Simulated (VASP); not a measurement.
# A VASP study of Mg3Sb2 (PBE): structure first, properties next, part 5 of 5

How well does PBE reproduce what experiment finds for Mg3Sb2? The cell is relaxed first, and properties follow on it. The start is a cell from a database of measured crystal structures.

VASP 6.6.1; PBE; plane waves and PAW (Mg, Sb).

Still holding for the runs below: The gap is under twice the smearing width, so the edge states are partly filled and the run can't tell a small gap from a semimetal.

So far. Step 13 (Volume scan with PBE, volume scale 1.04): The run ends at a pressure of -1.59 GPa, with forces up to 0.088 eV/Å.

The database entry behind the starting cell differs from later determinations by our own check (about 0.5 % long), so it need not match the best structure at ambient conditions.

## 14. Volume scan with PBE, volume scale 1.06

A prediction first. A parabola through the 6 pressures of evenly scaled cells so far, P = 0.01 -44.6 t +94 t² GPa with t = ln(V/V₁) and V₁ the volume at scale 1, gives -2.26 GPa at t = +0.0583.

File INCAR:

```
SYSTEM = Mg3Sb2
PREC = Accurate
ENCUT = 400
EDIFF = 1E-06
NELM = 100
ISMEAR = 1
SIGMA = 0.2
LREAL = .FALSE.
ALGO = Normal
GGA = PE
NBANDS = 14
LORBIT = 11
LWAVE = .FALSE.
LCHARG = .FALSE.
KPAR = 4
ISIF = 2
```

File POSCAR:

```
Mg3Sb2
1.0
    4.6858156782      0.0000000000      0.0000000000
   -2.3429078392      4.0580354147      0.0000000000
    0.0000000000      0.0000000000      7.4172209358
Mg Sb
3 2
Direct
    0.3333333333      0.6666666667      0.6322484047
    0.6666666667      0.3333333333      0.3677515953
    0.0000000000      0.0000000000      0.0000000000
    0.3333333333      0.6666666667      0.2255590137
    0.6666666667      0.3333333333      0.7744409863
```

File KPOINTS:

```
Automatic mesh
0
Gamma
6 6 3
0 0 0
```

Potentials, in the order of the species: Mg and Sb (PBE family, release 64).

The run is started by

```bash
$ mpirun -np 4 vasp_std
```

The program printed:

```text
[... set-up lines as in an earlier step ...]
 entering main loop
       N       E                     dE             d eps       ncg     rms          rms(c)
DAV:   1     0.360187199707E+02    0.36019E+02   -0.43547E+03   476   0.688E+02
DAV:   2    -0.120485799778E+02   -0.48067E+02   -0.43182E+02   588   0.109E+02
DAV:   3    -0.151579514858E+02   -0.31094E+01   -0.30691E+01   656   0.292E+01
DAV:   4    -0.152008802379E+02   -0.42929E-01   -0.42935E-01   536   0.411E+00
[...]
DAV:  10    -0.145569408177E+02   -0.61104E-04   -0.10705E-04   578   0.606E-02    0.128E-02
DAV:  11    -0.145569638557E+02   -0.23038E-04   -0.32029E-05   506   0.305E-02    0.104E-02
DAV:  12    -0.145569641296E+02   -0.27396E-06   -0.55215E-06   614   0.118E-02
   1 F= -.14556964E+02 E0= -.14557851E+02  d E =0.265915E-02
```

Run time: 8 s. Hardware: 4 MPI ranks of Intel Xeon Platinum 8488C (Sapphire Rapids), shared host; peak memory 0.85 GiB.

OUTCAR, selected parts (step 14):

```text
  Total       -2.0308831     -2.0308831     -1.9493479      0.0000000      0.0000000     -0.0000000
  in kB      -23.0703012    -23.0703012    -22.1440819      0.0000000      0.0000000     -0.0000000
  external PRESSURE =     -22.7615614 kB  Pullay stress =       0.0000000 kB

 POSITION                                       TOTAL-FORCE (eV/Angst)
 -----------------------------------------------------------------------------------
     -0.00000      2.70536      4.68953        -0.000000     -0.000000      0.008893
      2.34291      1.35268      2.72769        -0.000000      0.000000     -0.008893
      0.00000      0.00000      0.00000         0.000000      0.000000      0.000000
     -0.00000      2.70536      1.67302         0.000000      0.000000      0.126014
      2.34291      1.35268      5.74420         0.000000     -0.000000     -0.126014
 -----------------------------------------------------------------------------------
    total drift:                                0.000000     -0.000000      0.000000

  FREE ENERGIE OF THE ION-ELECTRON SYSTEM (eV)
  ---------------------------------------------------
  free  energy   TOTEN  =       -14.5569641296 eV

  energy  without entropy=      -14.5596232804  energy(sigma->0) =      -14.55785051

[... 1 part as in an earlier step ...]

[... 2 further parts left out ...]
[key lines of the parts left out:]
E-fermi :   3.8767
```

The pressure falls from -1.59 to -2.28 GPa. The parabola predicted -2.26 GPa, +0.01 GPa off.

## 15. The series together

Times are for 4 MPI ranks of Intel Xeon Platinum 8488C (Sapphire Rapids), shared host. The runs compared:

| no. | volume scale | energy above the lowest point (meV/atom) | pressure (GPa) | time | memory (GiB) |
| --- | --- | --- | --- | --- | --- |
| 1 | 0.94 | 14.97 | 3.133 | 7.2 s | 0.76 |
| 2 | 0.96 | 6.49 | 1.986 | 7.8 s | 0.76 |
| 3 | 0.98 | 1.61 | 0.9507 | 7.6 s | 0.77 |
| 4 | 1 | 0 | 0.01532 | 8 s | 0.75 |
| 5 | 1.02 | 1.34 | -0.8294 | 7.6 s | 0.77 |
| 6 | 1.04 | 5.35 | -1.591 | 8.2 s | 0.77 |
| 7 | 1.06 | 11.77 | -2.276 | 8 s | 0.85 |

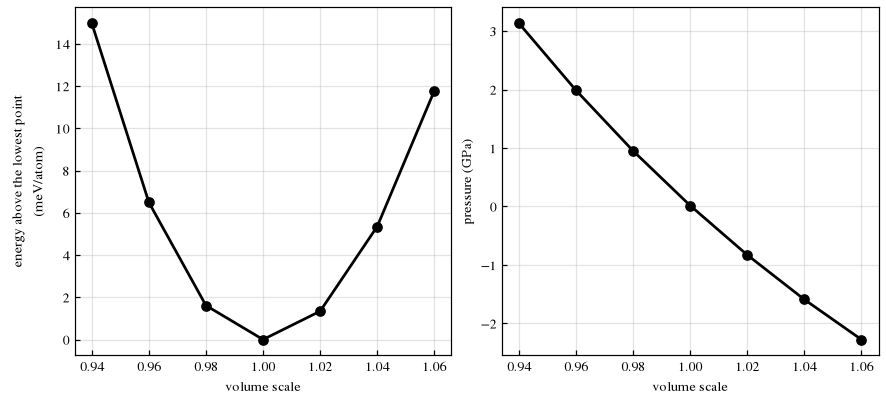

The series as plots.

## 16. Fit for PBE

This step: Birch-Murnaghan fit, PBE; plane waves and PAW (VASP 6.6.1).

No new run; the numbers come from the runs before.

Numbers from this step:

* pressure derivative of the bulk modulus: 4.027
* r.m.s. error of the fit: 9.22e-7 eV/atom
* minimum inside the sampled range: yes
* bulk modulus: 44.25 GPa
* equilibrium volume of the fit: 26.63 Å³/atom

Table of energy above the fitted minimum by volume:

| volume (Å³/atom) | energy above the fitted minimum (eV/atom) |
| --- | --- |
| 25.01 | 0.0150 |
| 25.55 | 0.00649 |
| 26.08 | 0.00161 |
| 26.61 | 6.4e-7 |
| 27.14 | 0.00134 |
| 27.68 | 0.00535 |
| 28.21 | 0.0118 |

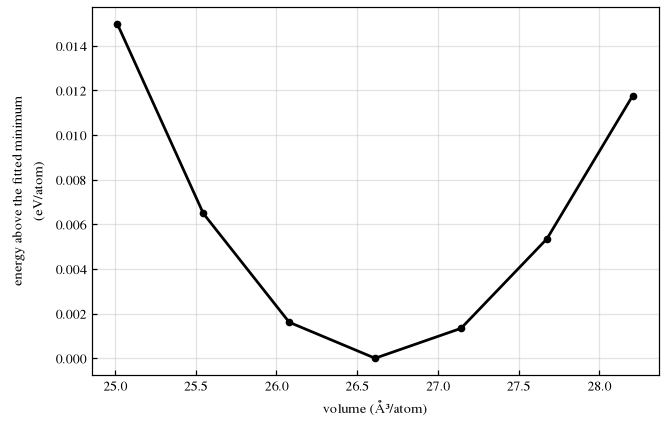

Energy above the fitted minimum against volume.

The fitted volume lies +0.06 % from the relaxed one. The atoms bear forces along the scan, since they were held; freeing them would lower the modulus.

## 17. Summary of results

| Item | Value |
| --- | --- |
| relaxed volume | 26.61 Å³/atom |
| relaxed conventional cell a, b, c | 4.596, 4.596, 7.275 Å; angles 90.0, 90.0, 120.0° |
| space group after relaxing, within 0.02 Å | P-3m1 (No. 164) |
| band gap | 0.199 eV, indirect (least direct gap of that run 1.01 eV) |
| gap among the points of the DOS mesh alone, an upper bound | 0.189 eV |
| highest zone-centre mode | 241 cm⁻¹ |
| bulk modulus from the fit | 44.3 GPa |
| volume from the fit | 26.6 Å³/atom |

In words: With PBE, Mg3Sb2 relaxes to 26.61 Å³/atom in space group P-3m1 (held by the symmetry of the run), has an indirect gap of 0.199 eV and has a bulk modulus of 44.3 GPa at fixed shape and positions, an upper bound. Against the listed cell the volume lies +1.0 % (a +0.3 %, c +0.4 %). Band structure (PBE): The path shows an indirect gap of 0.20 eV (valence top at Γ, conduction bottom between L and M). The least direct gap is 1.01 eV. Vibrations at Γ (PBE): The highest mode in this list at Γ, 240.6 cm⁻¹, is mostly motion of Mg (97 % of the kinetic energy). Spin-orbit coupling is left out, and with elements this heavy it would split and shift bands near the edges, and it can change the kind of a small gap. Modes at Γ alone can't show that the crystal is stable at other wave vectors, and the LO-TO splitting is not included. No search among competing phases was made, and a listed structure need not be the one stable at ambient conditions. All values are for a static lattice at zero temperature.

Calculation against experiment:

```
              quantity  measured             PBE
lattice constant a (Å)   4.56187  4.596 (+0.7 %)
lattice constant c (Å)   7.22944  7.275 (+0.6 %)
```

Measured values from pmc:6226478 (2018).

How well it matches: The lattice constant a is off by +0.7 %: fair agreement. The lattice constant c is off by +0.6 %: good agreement. The grades are ours: good and fair within 0.7 and 1.5 % for the lattice constant a and 0.8 and 2 % for the lattice constant c. For lattice constants the calculation has a static lattice, without zero-point motion or thermal expansion (measured at up to 299 K). As a rule both would widen the computed cell, so the excess over experiment is if anything larger than shown.

## Going back: a gap that belongs to the k points

The run discussed here is from an earlier part, so its input isn't shown above.

The gap of the band run of Mg3Sb2 at PBE is read on a 6×6×3 mesh and some extra points. That only samples the bands. Where the band edges lie between the points the gap comes out too wide, and bands that touch or cross can seem to have a gap. VASP doesn't warn of that.

Below, "first run" is the band run of Mg3Sb2 at PBE, whose input and log are not printed here. The reruns are single points on the cell at which that run ended, with a narrow smearing, on meshes that are multiples of six and so hold the zone's halves and thirds. KPOINTS_OPT then adds 5×5×5 grids round the band edges found so far. The grids follow the edges, and get three times finer whenever they enclose them. Changes from the first run's INCAR to the rerun's:

```diff
-ISMEAR = 1
+ISMEAR = 0
-SIGMA = 0.2
+SIGMA = 0.01
```

The rerun's KPOINTS:

```
Automatic mesh
0
Gamma
18 18 12
0 0 0
```

The runs side by side:

| run | k mesh | extra k points | gap (eV) | direct gap (eV) | wall time |
| --- | --- | --- | --- | --- | --- |
| first run | 6×6×3 | 144 | 0.199 | 1.007 | 29 s on 4 ranks |
| the same again | 6×6×3 | 144 | 0.199 | 1.007 | 46 s on 4 ranks |
| test | 12×12×6 | 0 | 0.077 | 1.010 | 44 s on 4 ranks |
| test | 18×18×12 | 0 | 0.091 | 1.010 | 2 min on 4 ranks |
| test | 18×18×12 | 250 | 0.077 | 1.010 | 2.7 min on 4 ranks |
| test | 18×18×12 | 250 | 0.076 | 1.010 | 3.2 min on 4 ranks |
| test | 18×18×12 | 250 | 0.075 | 1.010 | 2.5 min on 4 ranks |
| rerun | 18×18×12 | 250 | 0.075 | 1.010 | 3.1 min on 4 ranks |

The last two rows agree within 0.001 eV, so the tabulated values have converged to about that. The first run was on 4 MPI ranks of Intel Xeon Platinum 8488C (Sapphire Rapids), shared host. The later ones used another build of VASP 6.6.1, on AMD EPYC (Zen 3 and Zen 4) in virtual machines on shared hosts, so their times compare only roughly.

The gap is 0.075 eV, where the first sampling gave 0.199 eV. The valence top lies at (0, 0, 0) and the conduction bottom at (0, 0.418, 0.341), so the gap is indirect, 934 meV below the smallest direct one found. That replaces what is said above of this gap's size, kind and place. The search is local, so a pocket that none of the meshes came near could still be missed. Any other gap in this study is an upper bound in the same way, and wasn't redone in this section.

[Lines on the potential files, build, host, timing and source positions are cut from VASP's logs without a mark.]

[Logs are printed without paths, hosts, clocks, repeated set-up lines and the standing remarks that a program may print on its own settings, such as how far it seeks lower states.]

[Hosts, paths, dates, database ids (printed as entryN), source tags and the programs' standing remarks are cut or masked in the printed files.]

[A measured line is paired with the nearest computed mode of its activity, which favours agreement.]

[In band tables of VASP the shares of atoms and orbitals are scaled to a sum of 1 inside the atoms' spheres.]
